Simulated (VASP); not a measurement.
# A VASP study of GaAs (LDA): structure first, properties next

How well does LDA reproduce what experiment finds for GaAs? The cell is relaxed first, and properties follow on it. The steps: full relaxation (LDA), second relaxation, density, ELF and potential (LDA), bands along the symmetry lines (LDA), total and projected DOS (LDA), vibrations at Γ (LDA), independent-particle dielectric function (LDA), bands along the symmetry lines (LDA + SOC), band structure (HSE06) and bands along the symmetry lines (TB-mBJ). The start is a cell from a database of measured crystal structures.

Calculated with VASP 6.6.1; LDA; plane waves and PAW (Ga_d, As), in the first sound run; inputs show where later runs differ.

The experiments to compare with:

For GaAs, zincblende (commercial semi-insulating (001) wafer, relaxed), “Investigation of Radiation Effect on Structural and Optical Properties of GaAs under High-Energy Electron Irradiation” (2022, pmc:9457441) gives, by high-resolution XRD, reciprocal space mapping: lattice constant a (cubic a from (004) reciprocal space maps; peak position was aligned …) 5.653 Å [Peak position aligned to 66.049 deg for all samples, so the value is effectively fixed by …].

“Evidence of valence band perturbations in GaAsN/GaAs(001): A combined variable-angle spectroscopic ellipsometry and modulated photoreflectance investigation” (2008, arxiv:0805.2212) reports for GaAs, zincblende, by variable-angle spectroscopic ellipsometry, parametric critical-point fit (semi-insulating GaAs(001) reference substrate with native oxide, 300 K): band gap (direct gap E0 at Gamma from ellipsometry) 1.412 ± 0.01 eV.

Most raw output is cut from this account.

## (1) Starting point

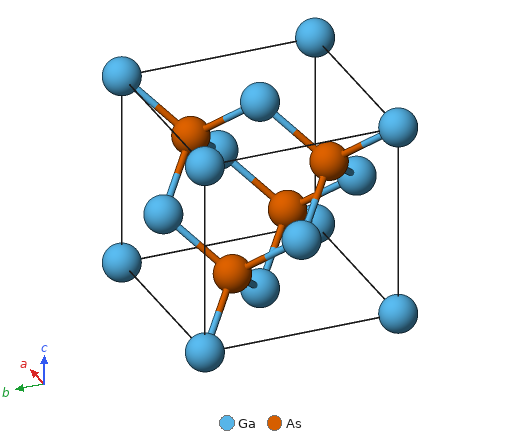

The starting structure, seen from a free direction (gallium blue, arsenic orange). This picture shows the conventional cell, with its axes. Bonds to atoms that aren't drawn are left out. Some periodic images of atoms are drawn too.

Coordinates:

```cif
data_structure
_symmetry_space_group_name_H-M 'P 1'
_symmetry_Int_Tables_number 1
_cell_length_a 3.9978
_cell_length_b 3.9978
_cell_length_c 3.9978
_cell_angle_alpha 60.000
_cell_angle_beta 60.000
_cell_angle_gamma 60.000
_cell_volume 45.18
loop_
_atom_site_label
_atom_site_type_symbol
_atom_site_fract_x
_atom_site_fract_y
_atom_site_fract_z
_atom_site_occupancy
Ga1 Ga 0.00000 0.00000 0.00000 1
As2 As 0.25000 0.25000 0.25000 1
```

## (2) Full relaxation (LDA)

The start need not lie at this functional's minimum. ISIF = 3 frees volume, shape and positions, and EDIFFG sets the threshold on forces and stress at which the search stops. LDA, the lowest rung, knows the local density alone.

INCAR reads:

```
SYSTEM = GaAs
PREC = Accurate
ENCUT = 400
EDIFF = 1E-06
NELM = 100
ISMEAR = 0
SIGMA = 0.05
LREAL = .FALSE.
ALGO = Normal
GGA = CA
NBANDS = 15
LORBIT = 11
LWAVE = .FALSE.
LCHARG = .FALSE.
KPAR = 2
IBRION = 2
NSW = 60
ISIF = 3
EDIFFG = -0.01
```

POSCAR reads:

```
GaAs
1.0
    0.0000000000      2.8268500000      2.8268500000
    2.8268500000      0.0000000000      2.8268500000
    2.8268500000      2.8268500000      0.0000000000
Ga As
1 1
Direct
    0.0000000000      0.0000000000      0.0000000000
    0.2500000000      0.2500000000      0.2500000000
```

KPOINTS reads:

```
Automatic mesh
0
Gamma
7 7 7
0 0 0
```

PAW data sets: Ga_d and As (LDA family, release 64).

The run is started by

```
> mpirun -np 2 vasp_std
```

It took 7.6 s on 2 MPI ranks of Intel Xeon Platinum 8488C (Sapphire Rapids), shared host; peak memory 0.27 GiB.

The gap is read at the computed k points alone, so it is an upper bound if they miss the band edges. The run keeps the 24 symmetry operations of its start, so it cannot find a distortion of lower symmetry.

The steps of the relaxation:

| step | energy less that of the first step (eV) | largest force (eV/Å) | pressure (GPa) | volume (Å³) |
| --- | --- | --- | --- | --- |
| 1 | 0.0000 | 0.0000 | -1.84 | 45.18 |
| 2 | -0.0052 | 0.0000 | 0.92 | 43.51 |
| 3 | -0.0067 | 0.0000 | 0.00 | 44.04 |

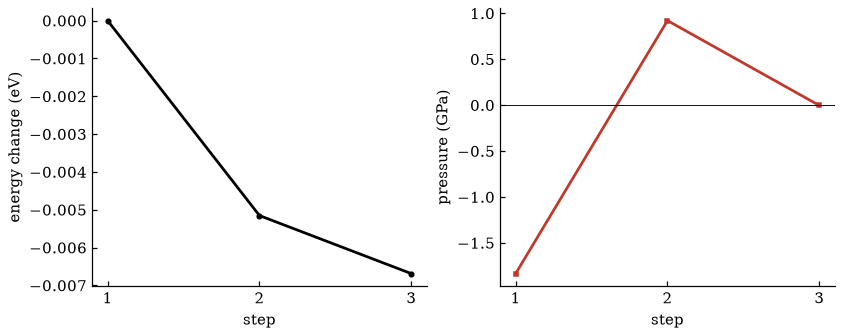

Energy and pressure along the relaxation.

| conventional cell, symmetrised | before | after | change |
| --- | --- | --- | --- |
| a (Å) | 5.654 | 5.606 | -0.8 % |
| b (Å) | 5.654 | 5.606 | -0.8 % |
| c (Å) | 5.654 | 5.606 | -0.8 % |
| volume (Å³/atom) | 22.59 | 22.02 | -2.5 % |

Final coordinates:

```xyz
2
Lattice="0.0000 2.8028 2.8028 2.8028 0.0000 2.8028 2.8028 2.8028 0.0000" Properties=species:S:1:pos:R:3 pbc="T T T"
Ga    0.0000    0.0000    0.0000
As    1.4014    1.4014    1.4014
```

This step gave:

```
electrons                       : 18
bands                           : 15
irreducible k-points            : 20
symmetry operations             : 24
free energy (TOTEN)             : -9.631 eV
Fermi energy                    : 4.283 eV
pressure                        : -0.004170 GPa
metallic                        : no
valence top at k                : 0, 0, 0
conduction bottom at k          : 0, 0, 0
least direct gap at k           : 0, 0, 0
SCF cycles over all ionic steps : 26
gap on the k-mesh               : 0.5236 eV
least direct gap on the k-mesh  : 0.5236 eV
```

It ends with forces that vanish by symmetry and a pressure of 0.00 GPa. The volume lies -2.5 % from that of the database's start, which holds the thermal and zero-point expansion of its experiment.

## (3) Second relaxation

A relaxation keeps the plane waves of the cell it began with, so it is repeated from the new cell, on a basis made for it.

INCAR is that of step 2.

POSCAR reads:

```
GaAs
1.0
    0.0000000000      2.8028244386      2.8028244386
    2.8028244386      0.0000000000      2.8028244386
    2.8028244386      2.8028244386      0.0000000000
Ga As
1 1
Direct
    0.0000000000      0.0000000000      0.0000000000
    0.2500000000      0.2500000000      0.2500000000
```

KPOINTS is that of step 2.

The run is started by

```
> mpirun -np 2 vasp_std
```

Run time: 4 s. Hardware: 2 MPI ranks; peak memory 0.25 GiB; 7 s of CPU time.

Little changed from the start: no atom moved by 0.005 Å and no cell edge by 0.1 %.

Numbers from this step:

```
free energy (TOTEN)             : -9.630 eV
pressure                        : -0.01815 GPa
SCF cycles over all ionic steps : 12
gap on the k-mesh               : 0.5235 eV
least direct gap on the k-mesh  : 0.5235 eV
```

It ends with forces that vanish by symmetry and a pressure of -0.02 GPa. The volume moved by under 0.01 %: the run met its threshold at the first step.

## (4) Density, ELF and potential (LDA)

A single point on the relaxed cell gives a clean self-consistent state, with density, ELF and potential written out.

Edit INCAR of step 3 so:

```diff
@@ -13,7 +13,5 @@
 LWAVE = .FALSE.
-LCHARG = .FALSE.
-KPAR = 2
-IBRION = 2
-NSW = 60
-ISIF = 3
-EDIFFG = -0.01
+LCHARG = .TRUE.
+ISIF = 2
+LELF = .TRUE.
+LVHAR = .TRUE.
```

POSCAR is that of step 3.

KPOINTS is that of step 3.

The run is started by

```
> mpirun -np 2 vasp_std
```

Run time: 4.2 s. Hardware: 2 MPI ranks; peak memory 0.23 GiB.

Numbers from this step:

* SCF cycles: 12
* bands: 16
* Fermi energy: 4.269 eV
* pressure: -0.01558 GPa

Valence electrons inside each PAW sphere by angular momentum. Sphere charges, by row:

| atom | s (e) | p (e) | d (e) | tot (e) |
| --- | --- | --- | --- | --- |
| Ga1 | 0.893 | 0.833 | 9.998 | 11.72 |
| As2 | 1.214 | 1.615 | 0.033 | 2.862 |

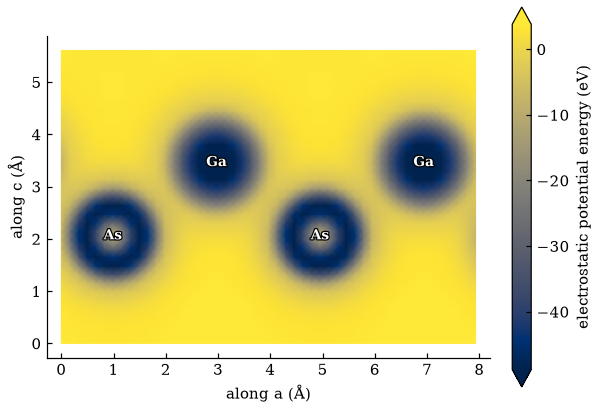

Electrostatic potential energy in the ac plane of a cell with a along [110], b along [-110] and c along [001] of the cube at fractional y = 0.000, with atoms of Ga and As within 0.2 Å of it. With pseudopotentials it is smooth inside the atoms' cores, unlike the true potential. The map starts off the cell's origin, so that atoms lie inside it.

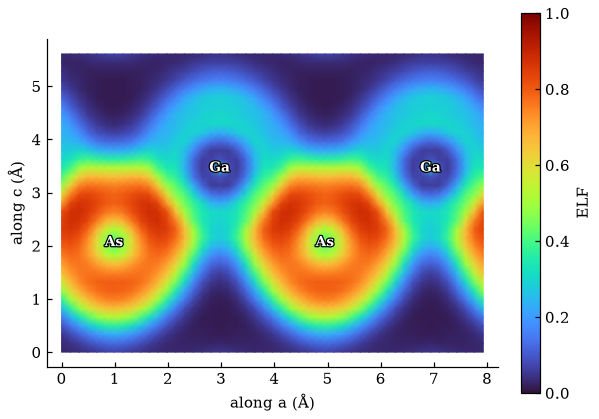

ELF in the ac plane of a cell with a along [110], b along [-110] and c along [001] of the cube at fractional y = 0.000, with atoms of Ga and As within 0.2 Å of it. It is the smooth field of the valence electrons, not physical close to the nuclei. The map starts off the cell's origin, so that atoms lie inside it.

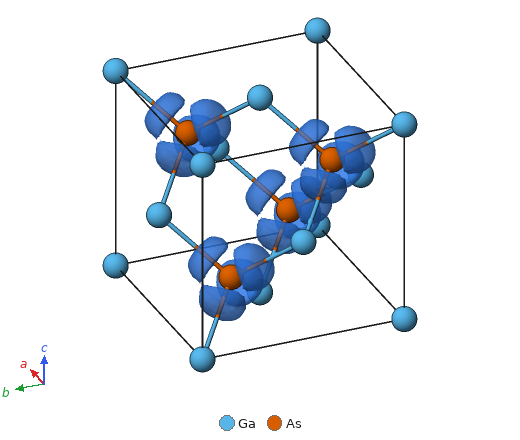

Surface of ELF = 0.8. Bonds to atoms that aren't drawn are left out.

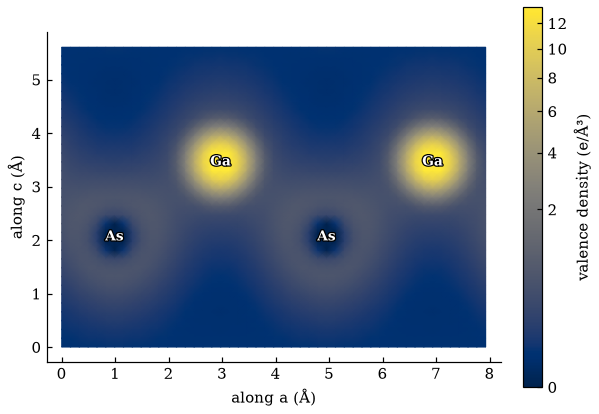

Valence density in the ac plane of a cell with a along [110], b along [-110] and c along [001] of the cube at fractional y = 0.000, with atoms of Ga and As within 0.2 Å of it. It is the smooth field of the valence electrons, not physical close to the nuclei. The map starts off the cell's origin, so that atoms lie inside it. The colour scale is stretched toward low values.

In this run the pressure is -0.02 GPa, small enough to go on.

## (5) Bands along the symmetry lines (LDA)

The mesh alone shows little of the dispersion and can miss band extrema, so KPOINTS_OPT adds a path through the symmetry points after the self-consistent cycle.

INCAR reads:

```
SYSTEM = GaAs
PREC = Accurate
ENCUT = 400
EDIFF = 1E-06
NELM = 100
ISMEAR = 0
SIGMA = 0.05
LREAL = .FALSE.
ALGO = Normal
GGA = CA
NBANDS = 21
LORBIT = 11
LWAVE = .FALSE.
LCHARG = .FALSE.
KPAR = 2
```

POSCAR is that of step 4.

KPOINTS is that of step 4.

KPOINTS_OPT reads:

```
Line mode
16
Line-mode
Reciprocal
  0.00000000   0.00000000   0.00000000 GAMMA
  0.50000000   0.00000000   0.50000000 X

  0.50000000   0.00000000   0.50000000 X
  0.50000000   0.25000000   0.75000000 W

  0.50000000   0.25000000   0.75000000 W
  0.37500000   0.37500000   0.75000000 K

  0.37500000   0.37500000   0.75000000 K
  0.00000000   0.00000000   0.00000000 GAMMA

  0.00000000   0.00000000   0.00000000 GAMMA
  0.50000000   0.50000000   0.50000000 L

  0.50000000   0.50000000   0.50000000 L
  0.62500000   0.25000000   0.62500000 U

  0.62500000   0.25000000   0.62500000 U
  0.50000000   0.25000000   0.75000000 W

  0.50000000   0.25000000   0.75000000 W
  0.50000000   0.50000000   0.50000000 L

  0.50000000   0.50000000   0.50000000 L
  0.37500000   0.37500000   0.75000000 K

  0.62500000   0.25000000   0.62500000 U
  0.50000000   0.00000000   0.50000000 X
```

The run is started by

```
> mpirun -np 2 vasp_std
```

Wall time 22 s (2 MPI ranks); peak memory 0.3 GiB; 43 s of CPU time.

Spin-orbit coupling is off here; it would split degenerate levels, and it lifts a valence top of As p states by about 0.1 eV.

This step gave:

| Property | Result |
| --- | --- |
| bands | 21 |
| Fermi energy | 4.282 eV |
| pressure | -0.01662 GPa |
| least gap on mesh and path | 0.5234 eV |
| least direct gap on mesh and path | 0.5235 eV |

The electronic bands at the labelled points (eV, zero at the valence-band top; v1 is the highest filled band, c1 the lowest empty one):

| point | v3 | v2 | v1 | c1 | c2 | c3 | c4 |
| --- | --- | --- | --- | --- | --- | --- | --- |
| Γ | 0.00 | 0.00 | 0.00 | 0.52 | 3.68 | 3.68 | 3.68 |
| X | -7.00 | -2.78 | -2.78 | 1.29 | 1.53 | 10.24 | 10.24 |
| W | -6.80 | -3.69 | -3.50 | 4.64 | 4.66 | 5.38 | 5.94 |
| K | -6.80 | -4.03 | -2.35 | 1.83 | 4.60 | 7.96 | 8.10 |
| Γ | 0.00 | 0.00 | 0.00 | 0.52 | 3.68 | 3.68 | 3.68 |
| L | -6.84 | -1.19 | -1.19 | 0.93 | 4.59 | 4.59 | 7.59 |
| U | -6.80 | -4.03 | -2.35 | 1.83 | 4.60 | 7.96 | 8.10 |
| W | -6.80 | -3.69 | -3.50 | 4.64 | 4.66 | 5.38 | 5.94 |
| L | -6.84 | -1.19 | -1.19 | 0.93 | 4.59 | 4.59 | 7.59 |
| K | -6.80 | -4.03 | -2.35 | 1.83 | 4.60 | 7.96 | 8.10 |
| jump to U | -6.80 | -4.03 | -2.35 | 1.83 | 4.60 | 7.96 | 8.10 |
| X | -7.00 | -2.78 | -2.78 | 1.29 | 1.53 | 10.24 | 10.24 |

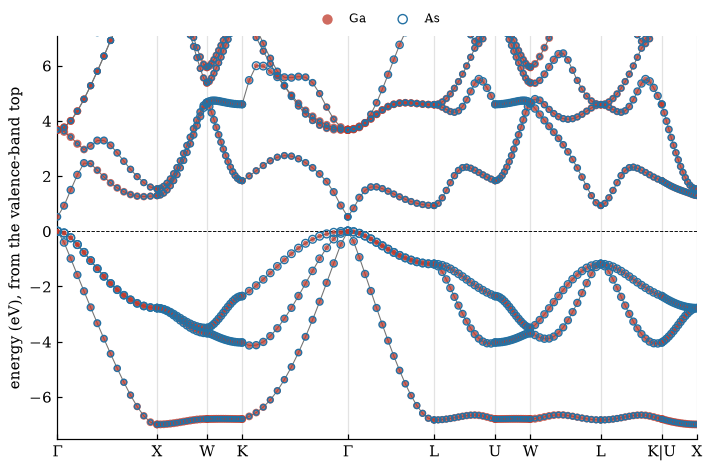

Electronic bands along the path; dots are coloured as in the legend, and their area grows with the weight.

The path finds the gap of the mesh within 0.02 eV, so the mesh comes close to both band edges.

## (6) Total and projected DOS (LDA)

A density of states needs more k-points than a total energy; ISMEAR = -5 takes tetrahedra, and LORBIT projects the states on the PAW spheres. The mesh is finer than in the run before.

Edit INCAR of step 5 so:

```diff
@@ -5,3 +5,3 @@
 NELM = 100
-ISMEAR = 0
+ISMEAR = -5
 SIGMA = 0.05
@@ -15 +15,2 @@
 KPAR = 2
+NEDOS = 2001
```

POSCAR is that of step 5.

KPOINTS reads:

```
Automatic mesh
0
Gamma
10 10 10
0 0 0
```

The run is started by

```
> mpirun -np 2 vasp_std
```

Run time: 9.2 s. Hardware: 2 MPI ranks; peak memory 0.28 GiB.

This step gave:

```
irreducible k-points           : 47
free energy (TOTEN)            : -9.640 eV
Fermi energy                   : 4.051 eV
pressure                       : 0.009725 GPa
gap on the k-mesh              : 0.5254 eV
least direct gap on the k-mesh : 0.5254 eV
```

The density of states has structure finer than the step of the table below, so its rows give means over 1 eV, whole bins alone (the curve runs from -12.0 to 8.50 eV). Peaks (eV: height): total -10.4: 2.01, -6.6: 3.04, 2.3: 1.97, 4.4: 1.97; As p -6.6: 0.469, -3.7: 0.395, -2.7: 0.501, 7.9: 0.334; Ga p 4.4: 0.383, 5.9: 0.332, 7.7: 0.302, 7.9: 0.316; Ga s -6.6: 1.15, 2.3: 0.320; As s -10.4: 1.15.

States under -12.0 eV and over 8.5 eV are left out. The density of states by energy, zero at the valence-band top; means over each step; values in states/eV/cell:

| energy (eV) | total | As p | Ga p | Ga s | As s |
| --- | --- | --- | --- | --- | --- |
| -11 | 1.18 | 0.00603 | 0.0412 | 0.0909 | 0.603 |
| -10 | 0.286 | 5.3e-4 | 0.0143 | 0.00606 | 0.163 |
| -9 | 0 | 0 | 0 | 0 | 0 |
| -8 | 0 | 0 | 0 | 0 | 0 |
| -7 | 0.743 | 0.114 | 0.0177 | 0.294 | 0.0232 |
| -6 | 0.717 | 0.113 | 0.0299 | 0.235 | 0.0527 |
| -5 | 0.281 | 0.0474 | 0.0156 | 0.0752 | 0.0328 |
| -4 | 0.677 | 0.164 | 0.0955 | 0.0432 | 0.0227 |
| -3 | 1.27 | 0.356 | 0.213 | 0.0412 | 0.0197 |
| -2 | 1.42 | 0.459 | 0.249 | 0.0247 | 0.0122 |
| -1 | 0.808 | 0.303 | 0.134 | 0.00597 | 0.00307 |
| 0 | 0.0782 | 0.0331 | 0.0104 | 3.3e-4 | 1.8e-4 |
| 1 | 0.0568 | 0.00445 | 0.00509 | 0.0108 | 0.00635 |
| 2 | 1.17 | 0.134 | 0.113 | 0.187 | 0.0830 |
| 3 | 1.10 | 0.148 | 0.121 | 0.149 | 0.0598 |
| 4 | 1.24 | 0.146 | 0.237 | 0.0678 | 0.0360 |
| 5 | 1.27 | 0.170 | 0.258 | 0.0404 | 0.0177 |
| 6 | 1.23 | 0.178 | 0.251 | 0.0289 | 0.0211 |
| 7 | 1.01 | 0.151 | 0.224 | 0.0180 | 0.0224 |
| 8 | 1.04 | 0.141 | 0.185 | 0.0216 | 0.0166 |

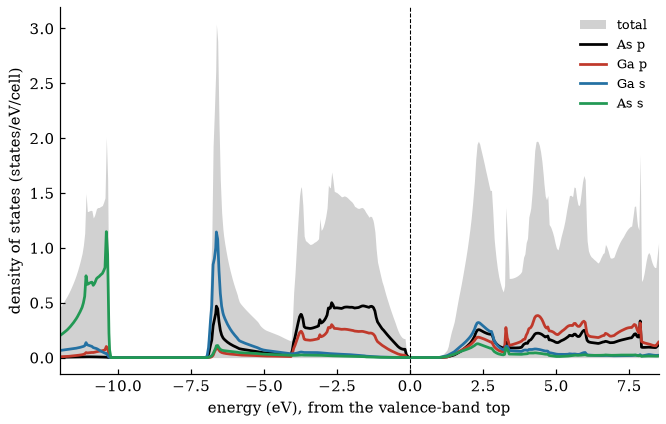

Density of states, plotted against energy.

The gap on this mesh is 0.53 eV. In the top eV of the valence band the largest shares in the PAW spheres are As p 40 % and Ga p 15 %; in the lowest eV of the conduction band, Ga s 19 %, As s 11 % and Ga p 9 %. The rest lies in smaller channels or between the spheres.

## (7) Vibrations at Γ (LDA)

Zone-centre modes test whether the atoms sit at a minimum within this cell. IBRION = 8 takes the force constants from linear response, which needs tightly converged orbitals.

INCAR reads:

```
SYSTEM = GaAs
PREC = Accurate
ENCUT = 400
EDIFF = 1E-08
NELM = 100
ISMEAR = 0
SIGMA = 0.05
LREAL = .FALSE.
ALGO = Normal
GGA = CA
NBANDS = 15
LORBIT = 11
LWAVE = .FALSE.
LCHARG = .FALSE.
KPAR = 2
IBRION = 8
LEPSILON = .TRUE.
ISIF = 2
```

POSCAR is that of step 6.

KPOINTS reads:

```
Automatic mesh
0
Gamma
7 7 7
0 0 0
```

The run is started by

```
> mpirun -np 2 vasp_std
```

The job ended after 92 s (2 MPI ranks; peak memory 0.41 GiB).

Energies printed during the response cycles are not total energies of the cell. With a direct gap this small, the dielectric response converges slowly with the mesh, so tensor and charges are uncertain; a mesh that holds the point of the least gap tends to give too large a tensor.

This step gave:

```yaml
bands: 15
irreducible_k_points: 20
pressure_of_the_cell: -0.01549 GPa
largest_force_of_the_cell: 0 eV/Å
fermi_energy: 4.284 eV
gap_on_the_k_mesh: 0.5235 eV
least_direct_gap_on_the_k_mesh: 0.5235 eV
```

Electronic dielectric tensor with local fields:

```
37.72  0.00  0.00
 0.00 37.72  0.00
 0.00  0.00 37.72
```

Born effective charge (e), principal values of the symmetric part by kind of site:

| atom | atoms with these values | low | middle | high | mean |
| --- | --- | --- | --- | --- | --- |
| Ga1 | 1 | 2.33 | 2.33 | 2.33 | 2.33 |
| As2 | 1 | -2.33 | -2.33 | -2.33 | -2.33 |

In full for Ga1:

```
2.33 0.00 0.00
0.00 2.33 0.00
0.00 0.00 2.33
```

Transverse limit, no LO-TO splitting. Modes at Γ, with each element's share of the kinetic energy:

| mode | frequency (cm⁻¹) | symmetry | Ga % | As % |
| --- | --- | --- | --- | --- |
| 1 | -0.1 | acoustic | 48 | 52 |
| 2 | -0.1 | acoustic | 48 | 52 |
| 3 | -0.1 | acoustic | 48 | 52 |
| 4 | 270.3 | T2 | 52 | 48 |
| 5 | 270.3 | T2 | 52 | 48 |
| 6 | 270.3 | T2 | 52 | 48 |

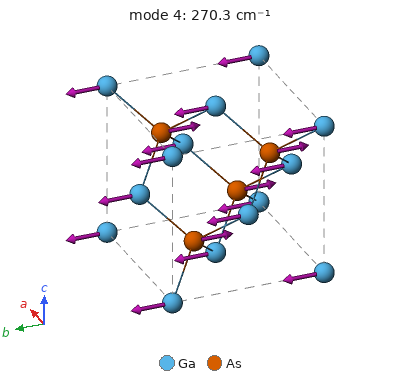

Displacement patterns of mode 4 at Γ; arrows are exaggerated. Bonds to atoms that aren't drawn are left out. Some periodic images of atoms are drawn too.

The three acoustic modes lie within 0.1 cm⁻¹ of zero, and all others are real. By the characters of their eigenvectors the optical modes sort into (cm⁻¹) Raman active: T2 270; infrared active: T2 270.

## (8) Independent-particle dielectric function (LDA)

LOPTICS sums transitions from filled to empty bands. The mesh is finer than in the run before. NBANDS is raised for it.

INCAR reads:

```
SYSTEM = GaAs
PREC = Accurate
ENCUT = 400
EDIFF = 1E-06
NELM = 100
ISMEAR = 0
SIGMA = 0.05
LREAL = .FALSE.
ALGO = Normal
GGA = CA
NBANDS = 25
LORBIT = 11
LWAVE = .FALSE.
LCHARG = .FALSE.
KPAR = 2
LOPTICS = .TRUE.
NEDOS = 1500
CSHIFT = 0.1
```

POSCAR is that of step 7.

KPOINTS reads:

```
Automatic mesh
0
Gamma
10 10 10
0 0 0
```

The run is started by

```
> mpirun -np 2 vasp_std
```

The job ended after 12 s (2 MPI ranks; peak memory 0.36 GiB).

With so small a gap the low-energy part of the spectrum hangs on the few k-points near the gap and is not converged. These are independent-particle spectra without excitons or local fields, and fine structure depends on the mesh and on CSHIFT.

This step gave:

| Item | Value |
| --- | --- |
| bands | 25 |
| irreducible k-points | 47 |
| Fermi energy | 4.272 eV |
| pressure | 0.008227 GPa |
| gap on the k-mesh | 0.5254 eV |
| least direct gap on the k-mesh | 0.5254 eV |

The imaginary dielectric function, xx has structure finer than the step of the table below, so its rows give means over 2 eV, whole bins alone (the curve runs from 0 to 25.0 eV). Peaks (eV: height): 0.5: 17.3, 2.1: 24.6, 4.2: 40.9, 5.2: 21.1.

Imaginary dielectric function, xx against photon energy; means over each step:

| photon energy (eV) | imaginary dielectric function, xx |
| --- | --- |
| 2 | 8.86 |
| 4 | 16.8 |
| 6 | 8.90 |
| 8 | 2.85 |
| 10 | 1.27 |
| 12 | 0.640 |
| 14 | 0.371 |
| 16 | 0.259 |
| 18 | 0.213 |
| 20 | 0.217 |
| 22 | 0.151 |

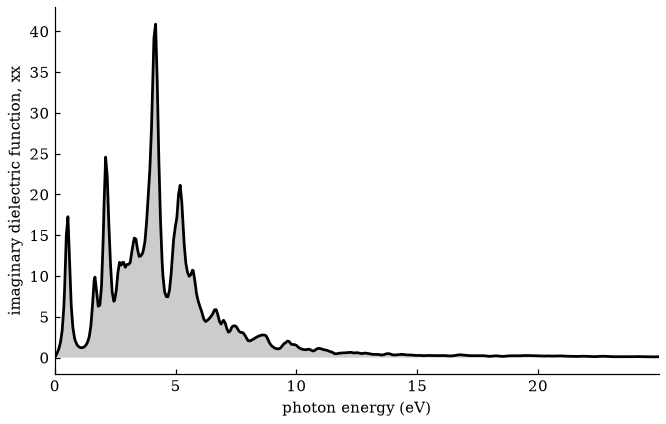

Imaginary dielectric function, xx, plotted against photon energy.

Real dielectric function, xx against photon energy:

| photon energy (eV) | real dielectric function, xx |
| --- | --- |
| 0 | 21.9 |
| 1 | 14.1 |
| 2 | 25.8 |
| 3 | 12.3 |
| 4 | 17.7 |
| 5 | 2.06 |
| 6 | -7.66 |
| 7 | -4.55 |
| 8 | -3.49 |
| 9 | -3.01 |
| 10 | -2.21 |
| 11 | -1.46 |
| 12 | -0.919 |
| 13 | -0.756 |
| 14 | -0.471 |
| 15 | -0.232 |
| 16 | -0.0269 |
| 17 | 0.0434 |
| 18 | 0.172 |
| 19 | 0.299 |
| 20 | 0.299 |
| 21 | 0.335 |
| 22 | 0.394 |
| 23 | 0.433 |
| 24 | 0.513 |

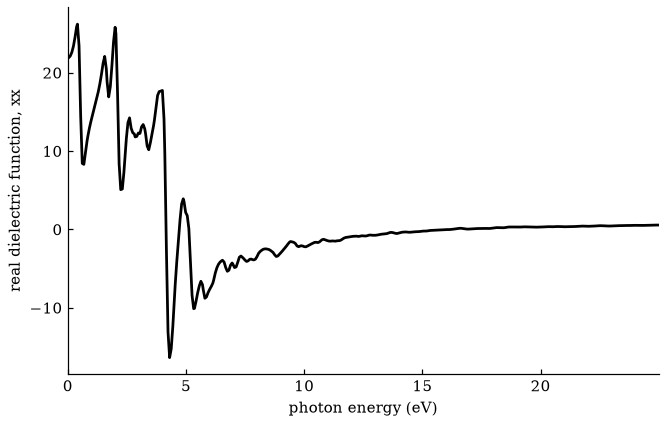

Real dielectric function, xx, plotted against photon energy.

The mean of ε2 over directions passes 5 % of its top at 0.31 eV, against a least direct gap of 0.53 eV on this mesh; what lies under the gap is the tail of the broadening by CSHIFT.

## Rerun: too coarse a k mesh for the dielectric tensor

The dielectric tensor of the phonon run in step 7 comes from a 7×7×7 mesh. It converges far more slowly with the k mesh than the energy does, because the transitions with the least energy weigh most and often lie in a small part of the zone. VASP doesn't warn of that, so only denser meshes can show it.

The rerun has a denser mesh (without the modes, to save time). Changes to INCAR:

```diff
-KPAR = 2
-IBRION = 8
```

KPOINTS:

```
Automatic mesh
0
Gamma
56 56 56
0 0 0
```

VASP rounds the bands to 16 for these ranks. The runs of the test:

| run | k mesh | ε∞ xx | Born charge xx of the first Ga (e) | Born charge xx of the first As (e) | wall time |
| --- | --- | --- | --- | --- | --- |
| first run | 7×7×7 | 37.720 | 2.327 | -2.327 | 92 s |
| the same again | 7×7×7 | 37.720 | 2.327 | -2.327 | 18 s (on 32 ranks) |
| test | 11×11×11 | 19.321 | 2.091 | -2.091 | 26 s (on 32 ranks) |
| test | 14×14×14 | 16.191 | 2.059 | -2.059 | 48 s (on 32 ranks) |
| test | 21×21×21 | 14.314 | 2.045 | -2.045 | 2.3 min (on 32 ranks) |
| test | 28×28×28 | 13.943 | 2.044 | -2.044 | 5.5 min (on 32 ranks) |
| test | 42×42×42 | 13.804 | 2.044 | -2.044 | 37 min (on 8 ranks) |
| rerun | 56×56×56 | 13.786 | 2.044 | -2.044 | 2.4 h |

The last step of the series changes these results by at most 0.018 in ε∞ and 0.001 e, which is about how well the rerun is converged in this setting. The first run was on 2 MPI ranks of Intel Xeon Platinum 8488C (Sapphire Rapids), shared host. The new runs used another build of VASP 6.6.1, and the rerun was on 4 MPI ranks of AMD EPYC (Zen 3) in a virtual machine, shared host.

ε∞ xx goes from 37.720 to 13.786 (-63.5 %), the Born charge xx of the first Ga goes from 2.327 to 2.044 e (-12.2 %) and the Born charge xx of the first As goes from -2.327 to -2.044 e (-12.2 %). These values supersede the first ones. Other numbers and conclusions above still rest on the first settings, and may be off too.

(Part 1 of 2 ends here.)

[Lines on the potential files, build, host, timing and source positions are cut from VASP's logs without a mark.]

[Logs are printed without paths, hosts, clocks, repeated set-up lines and the standing remarks that a program may print on its own settings, such as how far it seeks lower states.]

[Hosts, paths, dates, database ids (printed as entryN), source tags and the programs' standing remarks are cut or masked in the printed files.]

[Measured values are set beside computed ones only where the two were judged alike; some that the calculation misses by far are left out.]
